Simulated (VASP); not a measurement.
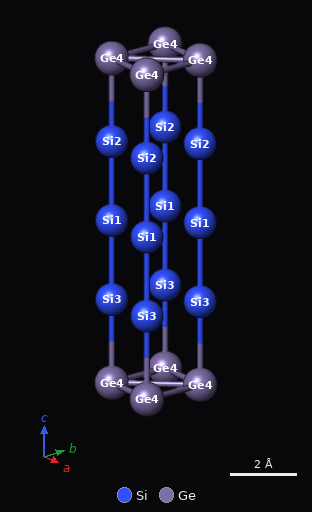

Starting structure of crystalline Si₃Ge (a generated structure, set up in P6/mmm). The picture is a ball-and-stick view of the cell of the calculation, seen slightly off an axis.

The run lets cell and atoms move.

All numbers below come from VASP 6.6.1, Kohn-Sham DFT of a periodic cell, RPBE, VASP PAW PBE potentials, recommended.

Input
```
  PREC = Accurate
  ENCUT = 600
  EDIFF = 1E-6
  ISMEAR = 0
  SIGMA = 0.05
  LREAL = False
  LASPH = True
  NELM = 60
  ALGO = Normal
  ISIF = 3
  LWAVE = False
  LCHARG = False
  GGA = RP
  IBRION = 2
  NSW = 60
  EDIFFG = -0.01
```

Launched with:
```bash
cat potpaw_PBE.64/Si/POTCAR potpaw_PBE.64/Ge_d/POTCAR > POTCAR
mpirun -np 1 vasp_std > vasp.out
```

The structure:
```xyz
4
Lattice="2.7150 0.0000 0.0000 -1.3575 2.3513 0.0000 0.0000 0.0000 10.1106" Properties=species:S:1:pos:R:3 pbc="T T T"
Si    0.0000    0.0000    5.0553
Si    0.0000    0.0000    7.5178
Si    0.0000    0.0000    2.5928
Ge    0.0000    0.0000    0.0000
```

> What does the optimiser find from here?

The largest moves relative to the cell, 0.005 Å, are those of Si2 and Si3. Si3 goes along +c. Ge stays in place. Cell: a = b unchanged at 2.715 Å, c 10.111 → 10.293 Å (+1.8 %). Volume +1.8 %. Near-neighbour distances that change, for instance: Si2–Ge4 2.593 → 2.644 Å, Si1–Si2 2.463 → 2.502 Å. The space group stays P6/mmm (No. 191). The energy falls by 4.9 meV per atom in 9 geometry steps. Largest force component: 0.00034 eV/Å at the start, 0.0034 eV/Å at the end. Pressure: 1.69 GPa at the start and −0.01 GPa at the end.

Step by step:

```
step  E − E(0), meV/atom  largest force component, eV/Å  pressure, GPa  volume, Å³/atom
   0                0.00                         0.0003           1.69           16.136
   1               -3.50                         0.0169          -0.51           16.532
   2               -4.88                         0.0359           0.10           16.385
   3               -4.88                         0.0360           0.20           16.380
   4               -4.92                         0.0259          -0.04           16.422
   5               -4.92                         0.0250          -0.10           16.426
   6               -4.92                         0.0256          -0.02           16.423
   7               -4.92                         0.0253          -0.03           16.425
   8               -4.94                         0.0151          -0.02           16.424
   9               -4.94                         0.0034          -0.01           16.422
```

The end point in the same view:

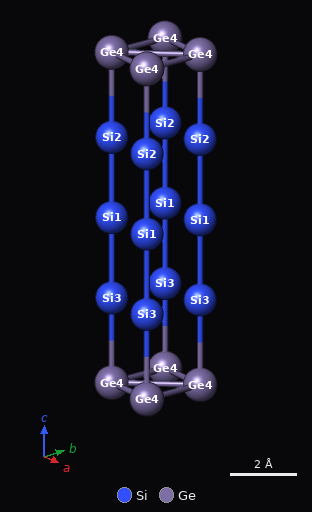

Timing: the RPBE cell relaxation behind this (4 atoms in its input) needed 2.5 min on one MPI rank of Intel Xeon Platinum 8259CL (Skylake/Cascade Lake). The host was shared with other jobs, which can slow a run.

Refining the calculation:

The output of the VASP run above holds a warning:

```
Your highest band is occupied at some k-points! Unless you are
performing a calculation for an insulator or semiconductor, without
unoccupied bands, you have included TOO FEW BANDS!! Please increase
the parameter NBANDS in file INCAR to ensure that the highest band
is unoccupied at all k-points. It is always recommended to include
a few unoccupied bands to accelerate the convergence of
molecular-dynamics runs (even for insulators or semiconductors),
since the presence of unoccupied bands improves wavefunction
prediction and helps to suppress 'band-crossings'.
```

With 17 bands the highest one wasn't always empty. A run without an empty band can't tell whether further states should be occupied, and if they should, its results are off.

So the calculation was run again with this line in the INCAR, all else as before:

```
NBANDS = 24
```

The warning no longer appears.

|  | first run | second run |
| --- | --- | --- |
| relaxed volume per atom (Å³) | 16.42 | 16.42 |
| relaxed length of the first cell vector (Å) | 2.715 | 2.715 |
| relaxed length of the third cell vector (Å) | 10.293 | 10.291 |

Here the values hardly move, which could only be known by checking.

Both runs used VASP 6.6.1, the later one in a build with local bug fixes. The second took 176 s on one core of an Intel Xeon 6975P-C, on a shared host.
